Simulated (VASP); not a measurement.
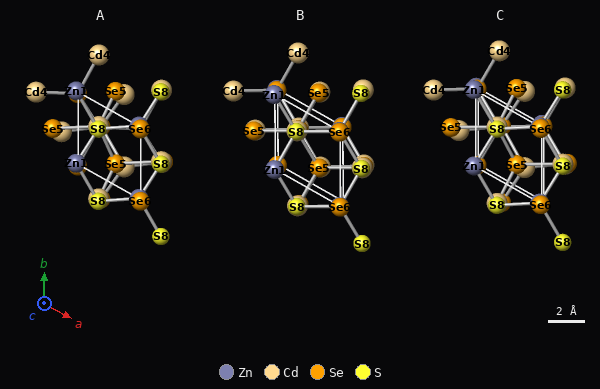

3 geometries from one relaxation of crystalline ZnCd3Se3S (a generated structure, set up in P1), in shuffled order. The picture is a ball-and-stick view of the cell of the calculation, seen along the c axis.

The run lets cell and atoms move.

Method: VASP 6.6.1, Kohn-Sham DFT of a periodic cell, PBE, VASP PAW PBE potentials, recommended. Set-up: plane-wave cutoff 520 eV; k-point mesh 6 × 6 × 2; occupations gaussian; smearing width 0.15 eV; no spin polarisation.

> Put them in the order of the run, from the start to the converged end.

A, C, B. They are steps 0, 2, 36, at +165 meV per atom, +40.1 meV per atom relative to the last. After 36 geometry steps the energy has fallen by 165 meV per atom. The largest force component goes from 2.1 to 0.016 eV/Å. The pressure goes from 6.64 to 0.04 GPa. A Cd atom moves most relative to the cell: 0.30 Å in a general direction near −a. Largest moves by element: Cd 0.30 Å, Se 0.25 Å, Zn 0.15 Å, S 0.06 Å. The volume changes by +7.5 %, with a 4.066 → 4.238 Å (+4.2 %), b 4.095 → 4.242 Å (+3.6 %), c 14.033 → 14.051 Å (+0.1 %), α 87.6° → 90.0°, γ 119.3° → 120.0°. Near-neighbour distances that change, for instance: Se–Zn 2.813 → 2.480 Å, Cd–Se 2.344 → 2.647 Å, Cd–Se 2.389 → 2.654 Å, Cd–Se 2.422 → 2.646 Å. Bond angles that change, for instance: Se–Cd–Se 100.2° → 111.8°, Cd–Se–Cd 116.0° → 106.4°, Se–Cd–Se 116.0° → 106.4°. The space group stays P1 (No. 1).

Time and hardware: the PBE cell relaxation behind this (8 atoms in its input) took 18 min (wall time) on 4 MPI ranks of AMD EPYC 7R13 (Zen 3). Command: `mpirun -np 4 vasp_std > vasp.out`. The host was shared with other jobs, which can slow a run.

Follow-up:

The output of the VASP run above holds a warning:

```
You have a (more or less) 'small supercell' and for smaller cells
it is recommended to use the reciprocal-space projection scheme!
The real-space optimization is not efficient for small cells and it
is also less accurate ...
Therefore, set LREAL=.FALSE. in the INCAR file.
```

LREAL = Auto evaluates the projectors on a real-space grid. That approximation is meant to save time in large cells, and LREAL = .FALSE. avoids its error.

So the calculation was run again with this line in the INCAR, all else as before:

```
LREAL = .FALSE.
```

The warning no longer appears.

|  | first run | second run |
| --- | --- | --- |
| relaxed length of the first cell vector (Å) | 4.238 | 4.245 |
| relaxed length of the second cell vector (Å) | 4.242 | 4.249 |
| relaxed length of the third cell vector (Å) | 14.051 | 14.034 |

Here the values hardly move, which could only be known by checking.

Both runs used VASP 6.6.1, the later one in a build with local bug fixes. The second took 52 min on one core of an Intel Xeon Platinum 8375C, on a shared host.
